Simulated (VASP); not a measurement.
# GaN: GW quasiparticle gap

How does the gap of GaN change from the starting functional to GW? The cell is of the wurtzite type, one of the forms listed for this formula. The start is a cell from a database of measured crystal structures.

Calculated with VASP 6.6.1; PBE; plane waves and PAW (Ga_d_GW, N_GW), in the first sound run; inputs show where later runs differ.

The experiments to compare with:

For GaN, wurtzite (bulk crystal), “Studying electronic properties in GaN without electrical contacts using γ-γ vs e−-γ Perturbed Angular Correlations” (2019, pmc:6823545) quotes earlier work: band gap (direct gap at Gamma, earlier experiment) 3.503 ± 0.005 eV [Cited literature value; temperature and sample not stated].

Most raw output is cut from this account.

The database entry behind the starting cell has ideal inner coordinates that were not refined, so it need not match the best structure at ambient conditions.

## Step 1: The starting structure

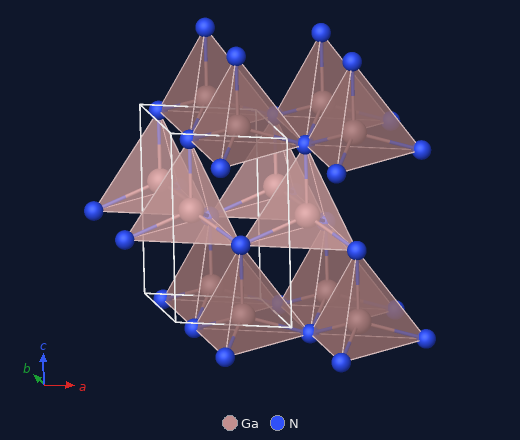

Start, viewed slightly off an axis; gallium pink, nitrogen blue. 2×2×1 cells are drawn. Some periodic images of atoms are drawn too.

Coordinates:

```xyz
4
Lattice="3.1900 0.0000 0.0000 -1.5950 2.7626 0.0000 0.0000 0.0000 5.1890" Properties=species:S:1:pos:R:3 pbc="T T T"
Ga    1.5950    0.9209    0.0000
Ga    0.0000    1.8417    2.5945
N     1.5950    0.9209    1.9459
N     0.0000    1.8417    4.5404
```

## Step 2: Ground state, k-mesh 3×3×2

The orbitals come from a self-consistent PBE run with a tight EDIFF and a narrow smearing. KPOINTS_OPT adds the bands along a path, which shows whether the mesh holds the band edges.

INCAR

```
SYSTEM = GaN
PREC = Accurate
ENCUT = 450
EDIFF = 1E-08
NELM = 100
ISMEAR = 0
SIGMA = 0.01
LREAL = .FALSE.
ALGO = Normal
GGA = PE
NBANDS = 24
LORBIT = 11
LWAVE = .TRUE.
LCHARG = .FALSE.
KPAR = 2
```

POSCAR

```
GaN
1.0
    3.1900000000      0.0000000000      0.0000000000
   -1.5950000000      2.7626210381      0.0000000000
    0.0000000000      0.0000000000      5.1890000000
Ga N
2 2
Direct
    0.6666666667      0.3333333333      0.0000000000
    0.3333333333      0.6666666667      0.5000000000
    0.6666666667      0.3333333333      0.3750000000
    0.3333333333      0.6666666667      0.8750000000
```

KPOINTS

```
Automatic mesh
0
Gamma
3 3 2
0 0 0
```

KPOINTS_OPT

```
Line mode
12
Line-mode
Reciprocal
  0.00000000   0.00000000   0.00000000 GAMMA
  0.50000000   0.00000000   0.00000000 M

  0.50000000   0.00000000   0.00000000 M
  0.33333333   0.33333333   0.00000000 K

  0.33333333   0.33333333   0.00000000 K
  0.00000000   0.00000000   0.00000000 GAMMA

  0.00000000   0.00000000   0.00000000 GAMMA
  0.00000000   0.00000000   0.50000000 A

  0.00000000   0.00000000   0.50000000 A
  0.50000000   0.00000000   0.50000000 L

  0.50000000   0.00000000   0.50000000 L
  0.33333333   0.33333333   0.50000000 H

  0.33333333   0.33333333   0.50000000 H
  0.00000000   0.00000000   0.50000000 A

  0.50000000   0.00000000   0.50000000 L
  0.50000000   0.00000000   0.00000000 M

  0.33333333   0.33333333   0.00000000 K
  0.33333333   0.33333333   0.50000000 H
```

PAW data sets: Ga_d_GW and N_GW (PBE family, release 64).

Run with:

```
$ mpirun -np 8 vasp_std
```

Wall time 20 s (8 MPI ranks of AMD EPYC 7R43, shared host); peak memory 0.77 GiB.

Numbers from this step:

| Property | Result |
| --- | --- |
| free energy (TOTEN) | -23.98 eV |
| Fermi energy | 5.308 eV |
| pressure | 3.788 GPa |
| least gap on mesh and path | 1.860 eV |
| least direct gap on mesh and path | 1.860 eV |

The highest empty bands on the path are converged less tightly, to about 0.1 eV. The electronic bands at the labelled points (eV, zero at the valence-band top; v1 is the highest filled band, c1 the lowest empty one):

| point | v4 | v3 | v2 | v1 | c1 | c2 | c3 | c4 |
| --- | --- | --- | --- | --- | --- | --- | --- | --- |
| Γ | -1.05 | -0.07 | 0.00 | 0.00 | 1.86 | 4.18 | 9.17 | 9.78 |
| M | -4.26 | -2.76 | -2.26 | -0.99 | 4.98 | 5.49 | 5.99 | 8.56 |
| K | -5.31 | -3.04 | -3.04 | -2.71 | 5.05 | 7.76 | 7.76 | 8.38 |
| Γ | -1.05 | -0.07 | 0.00 | 0.00 | 1.86 | 4.18 | 9.17 | 9.78 |
| A | -0.54 | -0.54 | -0.54 | -0.54 | 4.19 | 4.19 | 8.42 | 8.42 |
| L | -1.95 | -1.95 | -1.93 | -1.93 | 4.32 | 4.32 | 7.70 | 7.70 |
| H | -4.21 | -4.21 | -1.51 | -1.51 | 6.35 | 6.35 | 7.26 | 7.26 |
| A | -0.54 | -0.54 | -0.54 | -0.54 | 4.19 | 4.19 | 8.42 | 8.42 |
| jump to L | -1.95 | -1.95 | -1.93 | -1.93 | 4.32 | 4.32 | 7.70 | 7.70 |
| M | -4.26 | -2.76 | -2.26 | -0.99 | 4.98 | 5.49 | 5.99 | 8.56 |
| jump to K | -5.31 | -3.04 | -3.04 | -2.71 | 5.05 | 7.76 | 7.76 | 8.38 |
| H | -4.21 | -4.21 | -1.51 | -1.51 | 6.35 | 6.35 | 7.26 | 7.26 |

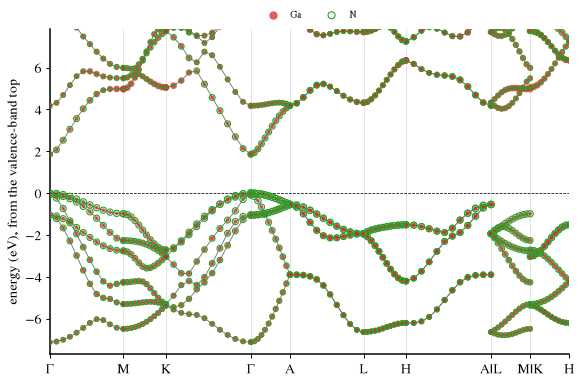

Electronic bands along the path; dots are coloured as in the legend, and their area grows with the weight.

The cell has a gap of 1.86 eV on mesh and path and a pressure of +3.8 GPa, which holds the misfit of the given cell and coordinates with this functional, and any error of cutoff, mesh and data sets. Spin-orbit coupling is left out, which can shift or reorder these edges. Forces of up to 0.10 eV/Å remain in these settings.

## Step 3: Empty bands, k-mesh 3×3×2

The next step needs empty bands that the ground-state run didn't converge, so the Hamiltonian is diagonalised exactly for NBANDS bands, in a single step. LOPTICS writes the k-derivatives of the orbitals (WAVEDER), which give the long-wavelength limit of the screening.

INCAR

```
SYSTEM = GaN
PREC = Accurate
ENCUT = 450
ISMEAR = 0
SIGMA = 0.01
LREAL = .FALSE.
GGA = PE
NBANDS = 104
ALGO = Exact
NELM = 1
LWAVE = .TRUE.
LCHARG = .FALSE.
LOPTICS = .TRUE.
NEDOS = 1000
CSHIFT = 0.1
```

POSCAR is that of step 2.

KPOINTS is that of step 2.

Run with:

```
$ mpirun -np 8 vasp_std
```

Run time: 6.8 s. Hardware: 8 MPI ranks; peak memory 0.88 GiB.

WAVECAR now holds 104 bands for 36 electrons. Its independent-particle dielectric tensor has xx, yy, zz = 12.1, 12.1, 10.0 on this mesh, which isn't tested for convergence in mesh or bands and lacks local fields.

## Step 4: G0W0, k-mesh 3×3×2

This step: G0W0 on PBE; plane waves and PAW (Ga_d_GW, N_GW) (VASP 6.6.1).

One pass of GW corrects the levels to first order, with G and W from the starting orbitals.

INCAR

```
SYSTEM = GaN
PREC = Accurate
ENCUT = 450
ISMEAR = 0
SIGMA = 0.01
LREAL = .FALSE.
GGA = PE
NBANDS = 104
ALGO = EVGW0
NELMGW = 1
ENCUTGW = 100
NOMEGA = 48
PRECFOCK = Fast
NBANDSGW = 32
LWAVE = .FALSE.
LCHARG = .FALSE.
```

POSCAR is that of step 3.

KPOINTS is that of step 3.

Run with:

```
$ mpirun -np 8 vasp_std
```

Elapsed: 19 s, on 8 MPI ranks; peak memory 0.77 GiB; 2.4 min of CPU time.

This step gave:

```
quasiparticle gap on the mesh                 : 2.873 eV
smallest direct quasiparticle gap on the mesh : 2.873 eV
gap of the starting orbitals on the mesh      : 1.860 eV
```

GW takes the gap from 1.860 to 2.873 eV. Spin-orbit coupling is left out. The value holds for 104 bands, ENCUTGW = 100 eV and this mesh, and isn't shown to be converged in them.

## Step 5: Ground state, k-mesh 3×3×4

This step: PBE; plane waves and PAW (Ga_d_GW, N_GW) (VASP 6.6.1).

Many-body steps start from the orbitals of a self-consistent run, here PBE. A small SIGMA keeps every occupation at zero or full.

INCAR

```
SYSTEM = GaN
PREC = Accurate
ENCUT = 450
EDIFF = 1E-08
NELM = 100
ISMEAR = 0
SIGMA = 0.01
LREAL = .FALSE.
ALGO = Normal
GGA = PE
NBANDS = 24
LORBIT = 11
LWAVE = .TRUE.
LCHARG = .FALSE.
KPAR = 4
```

POSCAR is that of step 4.

KPOINTS

```
Automatic mesh
0
Gamma
3 3 4
0 0 0
```

Run with:

```
$ mpirun -np 8 vasp_std
```

Wall time 5.8 s (8 MPI ranks); peak memory 0.89 GiB; 40 s of CPU time.

The gap is read at the computed k points alone, so it is an upper bound if they miss the band edges.

A gap read on the k-mesh alone can miss the band edges.

The cell has a gap of 1.86 eV on this mesh and a pressure of +4.0 GPa, which holds the misfit of the given cell and coordinates with this functional, and any error of cutoff, mesh and data sets. Spin-orbit coupling is left out, which can shift or reorder these edges. Forces of up to 0.11 eV/Å remain in these settings.

## Step 6: Empty bands, k-mesh 3×3×4

The empty bands are made again, for the run that follows.

INCAR

```
SYSTEM = GaN
PREC = Accurate
ENCUT = 450
ISMEAR = 0
SIGMA = 0.01
LREAL = .FALSE.
GGA = PE
NBANDS = 104
ALGO = Exact
NELM = 1
LWAVE = .TRUE.
LCHARG = .FALSE.
LOPTICS = .TRUE.
NEDOS = 1000
CSHIFT = 0.1
```

POSCAR is that of step 5.

KPOINTS is that of step 5.

Run with:

```
$ mpirun -np 8 vasp_std
```

The job ended after 10 s (8 MPI ranks; peak memory 0.95 GiB).

## Step 7: G0W0, k-mesh 3×3×4

This step: G0W0 on PBE; plane waves and PAW (Ga_d_GW, N_GW) (VASP 6.6.1).

The mesh goes to 3×3×4.

INCAR

```
SYSTEM = GaN
PREC = Accurate
ENCUT = 450
ISMEAR = 0
SIGMA = 0.01
LREAL = .FALSE.
GGA = PE
NBANDS = 104
ALGO = EVGW0
NELMGW = 1
ENCUTGW = 100
NOMEGA = 48
PRECFOCK = Fast
NBANDSGW = 32
LWAVE = .FALSE.
LCHARG = .FALSE.
```

POSCAR is that of step 6.

KPOINTS is that of step 6.

Run with:

```
$ mpirun -np 8 vasp_std
```

The job ended after 68 s (8 MPI ranks; peak memory 0.88 GiB; 8.6 min of CPU time).

The gap is now 2.899 eV, +26 meV against the GW run before. The band edges change places after GW: the least gap now runs from band 16 at Γ to band 19 at Γ, while the states that bound the starting gap (band 17 at Γ, band 19 at Γ) lie 2.954 eV apart. Spin-orbit coupling is left out.

## Step 8: Ground state, k-mesh 6×6×4

This step: PBE; plane waves and PAW (Ga_d_GW, N_GW) (VASP 6.6.1).

The orbitals come from a self-consistent PBE run. A small SIGMA keeps every occupation at zero or full.

INCAR

```
SYSTEM = GaN
PREC = Accurate
ENCUT = 450
EDIFF = 1E-08
NELM = 100
ISMEAR = 0
SIGMA = 0.01
LREAL = .FALSE.
ALGO = Normal
GGA = PE
NBANDS = 24
LORBIT = 11
LWAVE = .TRUE.
LCHARG = .FALSE.
KPAR = 8
```

POSCAR is that of step 7.

KPOINTS

```
Automatic mesh
0
Gamma
6 6 4
0 0 0
```

Run with:

```
$ mpirun -np 8 vasp_std
```

The job ended after 11 s (8 MPI ranks; peak memory 1 GiB).

The cell has a gap of 1.89 eV on this mesh and a pressure of +3.6 GPa, which holds the misfit of the given cell and coordinates with this functional, and any error of cutoff, mesh and data sets. Spin-orbit coupling is left out, which can shift or reorder these edges. Forces of up to 0.12 eV/Å remain in these settings.

## Step 9: Empty bands, k-mesh 6×6×4

INCAR

```
SYSTEM = GaN
PREC = Accurate
ENCUT = 450
ISMEAR = 0
SIGMA = 0.01
LREAL = .FALSE.
GGA = PE
NBANDS = 104
ALGO = Exact
NELM = 1
LWAVE = .TRUE.
LCHARG = .FALSE.
LOPTICS = .TRUE.
NEDOS = 1000
CSHIFT = 0.1
```

POSCAR is that of step 8.

KPOINTS is that of step 8.

Run with:

```
$ mpirun -np 8 vasp_std
```

Elapsed: 29 s, on 8 MPI ranks; peak memory 1.2 GiB; 3.6 min of CPU time.

## Step 10: G0W0, k-mesh 6×6×4

This step: G0W0 on PBE; plane waves and PAW (Ga_d_GW, N_GW) (VASP 6.6.1).

The mesh goes to 6×6×4.

INCAR

```
SYSTEM = GaN
PREC = Accurate
ENCUT = 450
ISMEAR = 0
SIGMA = 0.01
LREAL = .FALSE.
GGA = PE
NBANDS = 104
ALGO = EVGW0
NELMGW = 1
ENCUTGW = 100
NOMEGA = 48
PRECFOCK = Fast
NBANDSGW = 32
LWAVE = .FALSE.
LCHARG = .FALSE.
```

POSCAR is that of step 9.

KPOINTS is that of step 9.

Run with:

```
$ mpirun -np 8 vasp_std
```

Elapsed: 11 min, on 8 MPI ranks; peak memory 1.6 GiB.

The gap is now 3.034 eV, +135 meV against the GW run before. Spin-orbit coupling is left out.

## Step 11: Summary

This step: GW series: G0W0 on PBE; plane waves and PAW (VASP 6.6.1).

This step runs nothing: it gathers the runs above.

Cost is wall time times ranks on a shared host, with the step that makes the empty bands. GW runs:

```csv
level,bands,ENCUTGW (eV),NOMEGA,k mesh,starting gap (eV),quasiparticle gap (eV),direct gap (eV),cost (core minutes)
G0W0,104,100,48,3x3x2,1.86,2.873,2.873,3.47
G0W0,104,100,48,3x3x4,1.859,2.899,2.899,10.4
G0W0,104,100,48,6x6x4,1.894,3.034,3.034,89.36
```

## Step 12: What came out

```
G0W0 on PBE, 104 bands, ENCUTGW 100 eV, NOMEGA 48, mesh 6×6×4 : 1.894 → 3.034 eV
G0W0 on PBE, 104 bands, ENCUTGW 100 eV, NOMEGA 48, mesh 3×3×2 : 1.860 → 2.873 eV
```

G0W0 gives a quasiparticle gap of 3.034 eV on the mesh, 1.14 eV over the PBE gap on the same mesh. On mesh and path the starting valence top lies at Γ and the conduction bottom at Γ, so the starting gap is direct. Both points lie on the GW mesh. The steps of the series move the gap by +26, +135 meV; the last costs 8.6 times the one before. The last step lies outside a tolerance of 30 meV, picked for this account, and the last two together move the gap by +161 meV. Every mesh holds the starting band edges. Bands and response cutoff weren't varied. In the run G0W0 on PBE with 104 bands, ENCUTGW 100 eV and the 3×3×4 mesh, the band edges change places after GW: the least gap now runs from band 16 at Γ to band 19 at Γ, while the states that bound the starting gap (band 17 at Γ, band 19 at Γ) lie 2.954 eV apart. Its difference to runs where they don't change places compares unlike states. In Ga_d_GW the d shell is in the valence without all the semicore s and p states of the same shell; those stay frozen in the core, and how far that moves the GW gap wasn't tested here. Spin-orbit coupling is left out; with Ga in the cell it can split or shift band edges, by an amount that depends on which atoms form them and isn't tested here. The given cell is kept, although it stands at +3.8 GPa at PBE and ENCUT = 450 eV, which holds the mismatch of the given cell with this functional and any basis-set error. Not tabulated here, as repeats of values shown or as unfit to read for their mesh, reference level or band range: eps2 curves (empty bands); eps1 curves and static values (empty bands); gaps (empty bands).

Calculation against experiment:

| quantity | measured | PBE | G0W0 on PBE |
| --- | --- | --- | --- |
| band gap (direct gap) (eV) | 3.503 | 1.86 (-1.64 eV) | 3.03 (-0.47 eV) |

Measured values from pmc:6823545 (2019).

Verdict: The band gap is off by -0.47 eV at G0W0 on PBE: fair agreement. Zero-point and thermal motion shift the measured gap. No cell relaxation is part of this session.

## Rerun on a finer frequency grid

One setting of the run of step 4 needs a second look, although the log doesn't warn of it: the frequency grid. NOMEGA = 48 has to cover frequencies up to 268 eV, and near 10 eV its points are 0.65 eV apart. Unless CSHIFT is set, fewer frequencies also mean a wider broadening of the response, and a wide broadening shifts the quasiparticle levels.

The cure is more frequencies, with the end of the grid's dense part (OMEGAMAX) set by hand. CSHIFT is fixed as well, or the broadening would change with every grid. After a fresh ground state and empty bands, the GW step runs with these changes:

```diff
-NOMEGA = 48
+NOMEGA = 384
+MAXMEM = 1400
+OMEGAMAX = 30
+CSHIFT = 0.2
```

MAXMEM only caps each rank's memory. Started by `mpirun -np 8 vasp_std`, it gives these band edges in OUTCAR:

```text
 k-point   1 :       0.0000    0.0000    0.0000
  band No.  KS-energies  QP-energies   sigma(KS)   V_xc(KS)     V^pw_x(r,r')   Z            occupation Imag(sigma)
    ...
     18       5.2176       4.9647     -18.0810     -17.7420     -21.7674       0.7460       2.0000       0.0486
     19       7.0777       7.7705     -12.4983     -13.3993      -8.5841       0.7688       0.0000      -0.0441
```

One finer run alone wouldn't show convergence, so it is part of a series:

| run | NOMEGA | OMEGAMAX (eV) | CSHIFT (eV) | spacing near 10 eV (eV) | gap (eV) | wall time |
| --- | --- | --- | --- | --- | --- | --- |
| first run | 48 | default | default | 0.65 | 2.873 | 19 s |
| the same again | 48 | default | default | 0.65 | 2.873 | 11 s |
| test | 192 | 30 | 0.4 | 0.30 | 2.830 | 13 s |
| test | 192 | 30 | 0.2 | 0.30 | 2.803 | 14 s |
| rerun | 384 | 30 | 0.2 | 0.15 | 2.806 | 18 s |

Doubling the grid from 192 to 384 points moves the gap by 2 meV. Halving the broadening from 0.4 to 0.2 eV moves it by 26 meV. That leaves about 0.03 eV of doubt from the frequency integration. Differences are taken before rounding. The first run was on 8 MPI ranks of AMD EPYC 7R43 (Zen 3), shared host. The new runs used another build of VASP 6.6.1, on 8 MPI ranks of AMD EPYC (Zen 4) in a virtual machine, shared host.

Each of these GW runs was repeated in this way:

| run | first gap (eV) | rerun (eV) | change (eV) | NOMEGA | last doubling (eV) | wall time, on various hosts |
| --- | --- | --- | --- | --- | --- | --- |
| G0W0 on PBE, 3×3×2 mesh (step 4) | 2.873 | 2.806 | -0.067 | 48 → 384 | +0.002 | 19 s (8 ranks) → 18 s (8 ranks) |
| G0W0 on PBE, 3×3×4 mesh (step 7) | 2.899 | 2.872 | -0.027 | 48 → 384 | 0.000 | 68 s (8 ranks) → 40 s (8 ranks) |
| G0W0 on PBE, 6×6×4 mesh (step 10) | 3.034 | 3.015 | -0.018 | 48 → 384 | +0.001 | 11 min (8 ranks) → 3.7 min (13 ranks) |

The coarse grids put every gap too high, by 0.02 to 0.07 eV. The reruns' values replace them. The error isn't the same in every run: differences between these gaps change by up to 0.05 eV, so comparisons between the runs should be read from the reruns too. Any other number above that rests on the quasiparticle levels is still that of the coarse grid. The reruns keep the bands, response cutoff and k mesh of the first, so they say nothing about convergence in those.

[Lines on the potential files, build, host, timing and source positions are cut from VASP's logs without a mark.]

[Logs are printed without paths, hosts, clocks, repeated set-up lines and the standing remarks that a program may print on its own settings, such as how far it seeks lower states.]

[Hosts, paths, dates, database ids (printed as entryN), source tags and the programs' standing remarks are cut or masked in the printed files.]

[Pressures printed for these runs are not shown converged in the cutoff: they can be off by several GPa and have the wrong sign.]
